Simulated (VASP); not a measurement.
# Run report: AlGaN2, potential calculation (part 2 of 2)

AlGaN2 (interface cell, 16 atoms in the cell); Kohn-Sham DFT of a periodic cell, LDA, VASP PAW LDA potentials, recommended, no spin polarisation (VASP 6.6.1); cutoff 220 eV, 3×2×1 k-mesh, Gaussian smearing of 0.05 eV. 

Parts of OUTCAR, continued:
```
 k-point     2 :       0.3333    0.0000    0.0000
  band No.  band energies     occupation
      1      -9.1598      2.00000
      2      -8.6900      2.00000
      3      -8.5359      2.00000
      4      -8.5109      2.00000
      5      -8.0816      2.00000
      6      -7.7131      2.00000
      7      -7.1522      2.00000
      8      -6.7885      2.00000
      9      -6.5464      2.00000
     10      -6.5154      2.00000
     11      -6.4695      2.00000
     12      -6.3747      2.00000
     13      -6.3744      2.00000
     14      -6.3428      2.00000
     15      -6.3246      2.00000
     16      -6.3071      2.00000
     17      -6.2966      2.00000
     18      -6.2794      2.00000
     19      -6.2403      2.00000
     20      -6.2352      2.00000
     21      -6.1889      2.00000
     22      -6.1513      2.00000
     23      -6.0981      2.00000
     24      -5.9605      2.00000
     25      -5.6129      2.00000
     26      -4.8877      2.00000
     27      -4.4397      2.00000
     28      -4.4047      2.00000
     29       0.2737      2.00000
     30       0.6592      2.00000
     31       1.0379      2.00000
     32       1.3527      2.00000
     33       1.5822      2.00000
     34       1.8114      2.00000
     35       1.9317      2.00000
     36       2.2599      2.00000
     37       2.4067      2.00000
     38       2.4504      2.00000
     39       3.0430      2.00000
     40       3.4808      2.00000
     41       3.7748      2.00000
     42       4.0158      2.00000
     43       4.0376      2.00000
     44       4.8666      2.00000
     45       4.9561      2.00000
     46       5.0431      2.00000
     47       5.3712      2.00000
     48       5.4586      2.00000
     49       5.8835      2.00000
     50       6.2855      2.00000
     51       6.6184      2.00000
     52       6.6636      2.00000
     53      11.4971      0.00000
     54      12.9777      0.00000
     55      13.2669      0.00000
     56      13.3492      0.00000
     57      13.8000      0.00000
     58      13.8369      0.00000
     59      14.6145      0.00000
     60      14.9098      0.00000
     61      15.2421      0.00000
     62      15.5921      0.00000
     63      16.0967      0.00000
     64      16.2220      0.00000

 k-point     3 :       0.0000    0.5000    0.0000
  band No.  band energies     occupation
      1      -9.2578      2.00000
      2      -9.2578      2.00000
      3      -8.6965      2.00000
      4      -8.6965      2.00000
      5      -8.3377      2.00000
      6      -8.3377      2.00000
      7      -7.3462      2.00000
      8      -7.3462      2.00000
      9      -6.6022      2.00000
     10      -6.6022      2.00000
     11      -6.5619      2.00000
     12      -6.5619      2.00000
     13      -6.4788      2.00000
     14      -6.4788      2.00000
     15      -6.4183      2.00000
     16      -6.4183      2.00000
     17      -6.3083      2.00000
     18      -6.3083      2.00000
     19      -6.2153      2.00000
     20      -6.2153      2.00000
     21      -6.1830      2.00000
     22      -6.1830      2.00000
     23      -6.1014      2.00000
     24      -6.1014      2.00000
     25      -5.9470      2.00000
     26      -5.9470      2.00000
     27      -4.9154      2.00000
     28      -4.9154      2.00000
     29       0.8025      2.00000
     30       0.8025      2.00000
     31       2.4057      2.00000
     32       2.4057      2.00000
     33       2.7087      2.00000
     34       2.7087      2.00000
     35       2.9427      2.00000
     36       2.9428      2.00000
     37       4.3477      2.00000
     38       4.3477      2.00000
     39       4.7897      2.00000
     40       4.7897      2.00000
     41       4.9680      2.00000
     42       4.9680      2.00000
     43       5.0456      2.00000
     44       5.0456      2.00000
     45       5.1733      2.00000
     46       5.1733      2.00000
     47       5.2757      2.00000
     48       5.2757      2.00000
     49       6.3411      2.00000
     50       6.3411      2.00000
     51       7.3076      2.00000
     52       7.3076      2.00000
     53      11.6107      0.00000
     54      11.6107      0.00000
     55      12.7307      0.00000
     56      12.7308      0.00000
     57      13.0649      0.00000
     58      13.0649      0.00000
     59      13.3129      0.00000
     60      13.3130      0.00000
     61      15.1595      0.00000
     62      15.1596      0.00000
     63      15.8493      0.00000
     64      15.8496      0.00000

 k-point     4 :       0.3333    0.5000    0.0000
  band No.  band energies     occupation
      1      -8.7912      2.00000
      2      -8.7912      2.00000
      3      -8.4322      2.00000
      4      -8.4322      2.00000
      5      -7.8817      2.00000
      6      -7.8817      2.00000
      7      -7.0815      2.00000
      8      -7.0815      2.00000
      9      -6.5154      2.00000
     10      -6.5154      2.00000
     11      -6.4786      2.00000
     12      -6.4786      2.00000
     13      -6.3999      2.00000
     14      -6.3999      2.00000
     15      -6.3367      2.00000
     16      -6.3367      2.00000
     17      -6.2716      2.00000
     18      -6.2716      2.00000
     19      -6.2044      2.00000
     20      -6.2044      2.00000
     21      -6.1677      2.00000
     22      -6.1677      2.00000
     23      -5.9530      2.00000
     24      -5.9530      2.00000
     25      -5.4989      2.00000
     26      -5.4988      2.00000
     27      -4.7050      2.00000
     28      -4.7050      2.00000
     29       0.4933      2.00000
     30       0.4933      2.00000
     31       0.7429      2.00000
     32       0.7429      2.00000
     33       1.3963      2.00000
     34       1.3963      2.00000
     35       2.1088      2.00000
     36       2.1088      2.00000
     37       2.5319      2.00000
     38       2.5319      2.00000
     39       4.5632      2.00000
     40       4.5632      2.00000
     41       4.6546      2.00000
     42       4.6546      2.00000
     43       4.8049      2.00000
     44       4.8049      2.00000
     45       5.4369      2.00000
     46       5.4369      2.00000
     47       5.5125      2.00000
     48       5.5125      2.00000
     49       5.9058      2.00000
     50       5.9058      2.00000
     51       5.9214      2.00000
     52       5.9214      2.00000
     53      12.1369      0.00000
     54      12.1369      0.00000
     55      12.2859      0.00000
     56      12.2859      0.00000
     57      13.6954      0.00000
     58      13.6954      0.00000
     59      14.0607      0.00000
     60      14.0607      0.00000
     61      14.4377      0.00000
     62      14.4377      0.00000
     63      16.6979      0.00000
     64      16.7118      0.00000

------------------------ aborting loop because EDIFF is reached ----------------------------------------

  FORCE on cell =-STRESS in cart. coord.  units (eV):
  Direction    XX          YY          ZZ          XY          YZ          ZX
  --------------------------------------------------------------------------------------
  -------------------------------------------------------------------------------------
  Total      -56.7854818    -73.8589054    -38.9941920      0.0000000      0.0000000      0.0000000
  in kB     -592.6013426   -770.7759989   -406.9351850      0.0000000      0.0000000      0.0000000
  external PRESSURE =    -590.1041755 kB  Pullay stress =       0.0000000 kB

 VOLUME and BASIS-vectors are now :
 -----------------------------------------------------------------------------
  energy-cutoff  :      220.00
  volume of cell :      153.53
      direct lattice vectors                 reciprocal lattice vectors
     3.156157756  0.000000000  0.000000000     0.316840943  0.000000000  0.000000000
     0.000000000  5.112975564  0.000000000     0.000000000  0.195580829  0.000000000
     0.000000000  0.000000000  9.513774356     0.000000000  0.000000000  0.105110754

 POSITION                                       TOTAL-FORCE (eV/Angst)
 -----------------------------------------------------------------------------------
      0.00000      0.03028      1.52524         0.000000     -0.021557     -0.048546
      1.57808      0.01494      3.83330         0.000000     -0.004785     -0.047668
      1.57808      2.57143      0.79704         0.000000     -0.004785      0.047668
      0.00000      2.58677      3.10510         0.000000     -0.021557      0.048546
      0.00000      3.28249      1.41781         0.000000      0.032373     -0.028403
      1.57808      3.27027      3.73419         0.000000     -0.058051      0.183480
      1.57808      0.71378      0.89615         0.000000     -0.058051     -0.183480
      0.00000      0.72601      3.21253         0.000000      0.032373      0.028403
      0.00000      3.14300      6.17426         0.000000     -0.048743      0.025257
      1.57808      3.15608      8.60896         0.000000      0.030659     -0.198158
      1.57808      0.59960      5.53515         0.000000      0.030659      0.198158
      0.00000      0.58651      7.96985         0.000000     -0.048743     -0.025257
      0.00000      5.01729      6.23708         0.000000      0.044183      0.064969
      1.57808      5.03267      8.69325         0.000000      0.025921      0.044637
      1.57808      2.47618      5.45086         0.000000      0.025921     -0.044637
      0.00000      2.46081      7.90703         0.000000      0.044183     -0.064969
 -----------------------------------------------------------------------------------
    total drift:                                0.000000      0.004130      0.002026

  FREE ENERGIE OF THE ION-ELECTRON SYSTEM (eV)
  ---------------------------------------------------
  free  energy   TOTEN  =      -117.2301547374 eV

  energy  without entropy=     -117.2301547374  energy(sigma->0) =     -117.23015474
```

CONTCAR:
```
AlGaN2
   1.00000000000000
     3.1561577556999998    0.0000000000000000    0.0000000000000000
     0.0000000000000000    5.1129755643000001    0.0000000000000000
     0.0000000000000000    0.0000000000000000    9.5137743560000008
  Al              N               Ga
     4     8     4
Direct
     0.0000000000000000    0.0059222628835442    0.1603187221045843
     0.5000000000000000    0.0029227973566535    0.4029211054990043
     0.5000000000000000    0.5029227973566535    0.0837771527009963
     0.0000000000000000    0.5059222628835442    0.3263795360954163
     0.0000000000000000    0.6419929010595524    0.1490267626837536
     0.5000000000000000    0.6396023935379347    0.3925031883257191
     0.5000000000000000    0.1396023935379347    0.0941950698742815
     0.0000000000000000    0.1419929010595453    0.3376714955162470
     0.0000000000000000    0.6147106729427065    0.6489812024911359
     0.5000000000000000    0.6172693848345148    0.9048946514435912
     0.5000000000000000    0.1172693848345148    0.5818036067564094
     0.0000000000000000    0.1147106729427065    0.8377170557088647
     0.0000000000000000    0.9812864096719665    0.6555840992774762
     0.5000000000000000    0.9842931777131341    0.9137539642581416
     0.5000000000000000    0.4842931777131341    0.5729442939418590
     0.0000000000000000    0.4812864096719665    0.8311141589225244

  0.00000000E+00  0.00000000E+00  0.00000000E+00
  0.00000000E+00  0.00000000E+00  0.00000000E+00
  0.00000000E+00  0.00000000E+00  0.00000000E+00
  0.00000000E+00  0.00000000E+00  0.00000000E+00
  0.00000000E+00  0.00000000E+00  0.00000000E+00
  0.00000000E+00  0.00000000E+00  0.00000000E+00
  0.00000000E+00  0.00000000E+00  0.00000000E+00
  0.00000000E+00  0.00000000E+00  0.00000000E+00
  0.00000000E+00  0.00000000E+00  0.00000000E+00
  0.00000000E+00  0.00000000E+00  0.00000000E+00
  0.00000000E+00  0.00000000E+00  0.00000000E+00
  0.00000000E+00  0.00000000E+00  0.00000000E+00
  0.00000000E+00  0.00000000E+00  0.00000000E+00
  0.00000000E+00  0.00000000E+00  0.00000000E+00
  0.00000000E+00  0.00000000E+00  0.00000000E+00
  0.00000000E+00  0.00000000E+00  0.00000000E+00
```

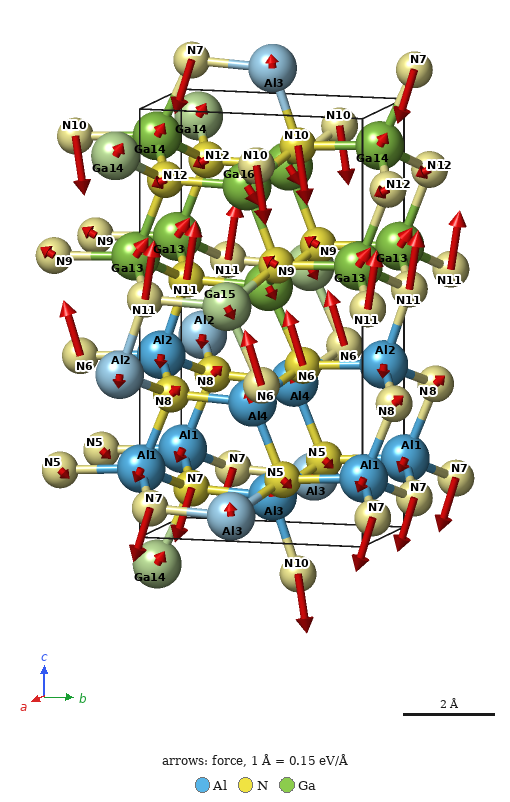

*Forces on the atoms as red arrows (ball-and-stick view of the cell of the calculation, seen slightly off an axis; neighbours outside the cell are drawn fainter; atoms are numbered from 1 in the order of the input).*

The largest act on N10, N11 (0.20 eV/Å); N6, N7 (0.19 eV/Å); Ga13, Ga16 (0.08 eV/Å). 

The run was set up as follows.

INCAR:
```
PREC     = Accurate       # precision mode
ENCUT    = 220            # plane-wave cutoff, eV
EDIFF    = 1E-6           # SCF threshold, eV
ISMEAR   = 0              # smearing method
SIGMA    = 0.05           # smearing width, eV
LREAL    = F              # projectors in reciprocal space
LASPH    = T              # aspherical terms in the spheres
NELM     = 80             # most SCF steps
ALGO     = Normal         # electronic algorithm
ISIF     = 2              # what is computed and relaxed
LWAVE    = F              # write WAVECAR
LCHARG   = T              # write CHGCAR
LVHAR    = T            
KPAR     = 2
```

KPOINTS:
```
regular mesh
0
Gamma
  3 2 1
```

POSCAR:
```
AlGaN2                                  
1.0
    3.1561577557      0.0000000000      0.0000000000
    0.0000000000      5.1129755643      0.0000000000
    0.0000000000      0.0000000000      9.5137743560
  Al              N               Ga            
     4     8     4
Direct
     0.0000000000000000    0.0059222628835440    0.1603187221045857
     0.5000000000000000    0.0029227973566510    0.4029211054990070
     0.5000000000000000    0.5029227973566509    0.0837771527009937
     0.0000000000000000    0.5059222628835445    0.3263795360954149
     0.0000000000000000    0.6419929010595490    0.1490267626837543
     0.5000000000000000    0.6396023935379342    0.3925031883257222
     0.5000000000000000    0.1396023935379345    0.0941950698742783
     0.0000000000000000    0.1419929010595488    0.3376714955162464
     0.0000000000000000    0.6147106729427050    0.6489812024911333
     0.5000000000000000    0.6172693848345140    0.9048946514435915
     0.5000000000000000    0.1172693848345141    0.5818036067564091
     0.0000000000000000    0.1147106729427051    0.8377170557088672
     0.0000000000000000    0.9812864096719653    0.6555840992774770
     0.5000000000000000    0.9842931777131363    0.9137539642581443
     0.5000000000000000    0.4842931777131363    0.5729442939418563
     0.0000000000000000    0.4812864096719655    0.8311141589225236
```

Launched with:
```bash
cat potpaw_LDA.64/Al/POTCAR potpaw_LDA.64/N/POTCAR potpaw_LDA.64/Ga_d/POTCAR > POTCAR
mpirun -np 8 vasp_std > vasp.out
```

Results in brief:

| quantity | value |
| --- | --- |
| outcome | converged |
| electrons treated | 104 |
| free energy | −117.2302 eV |
| gap on the k-point mesh | 2.62 eV |
| largest force (length of the vector) | 0.201 eV/Å |
| hardware | 8 threads of Intel Xeon (Emerald Rapids), 192 GiB of memory available, shared host |
| wall time | 4.3 s (CPU time 15 s) |
| peak memory | 0.11 GiB |

The mesh needn't hold the band edges, so the true gap of this method can differ. The k-point mesh may be coarse for a cell of this size, so the results may not be converged.

Follow-up:

A setting needs another look in the VASP run above. ENCUT = 220 eV lies below the default cutoff (ENMAX) of the N potential. An incomplete basis shows most in the stress, where it acts as a false pressure (Pulay stress), and so also in a relaxed cell. The usual choice for stresses is about 1.3 times the largest ENMAX.

So the calculation was run again with this line in the INCAR, and nothing else changed:

```
ENCUT = 520
```

|  | first run | second run |
| --- | --- | --- |
| pressure (GPa) | -59.01 | 24.90 |
| gap on the k mesh (eV) | 2.62 | 2.97 |
| largest force on an atom (eV/Å) | 0.201 | 0.180 |

With the change the pressure rises by 83.91 GPa and the gap rises by 0.35 eV. As far as this setting goes, the second run's values are the better ones. The other settings and the input cell are as before, and weren't tested.

Both runs used VASP 6.6.1, the later one in a build with local bug fixes that don't change this comparison. The second took 43 s on one core of an Intel Xeon 6975P-C, on a shared host.
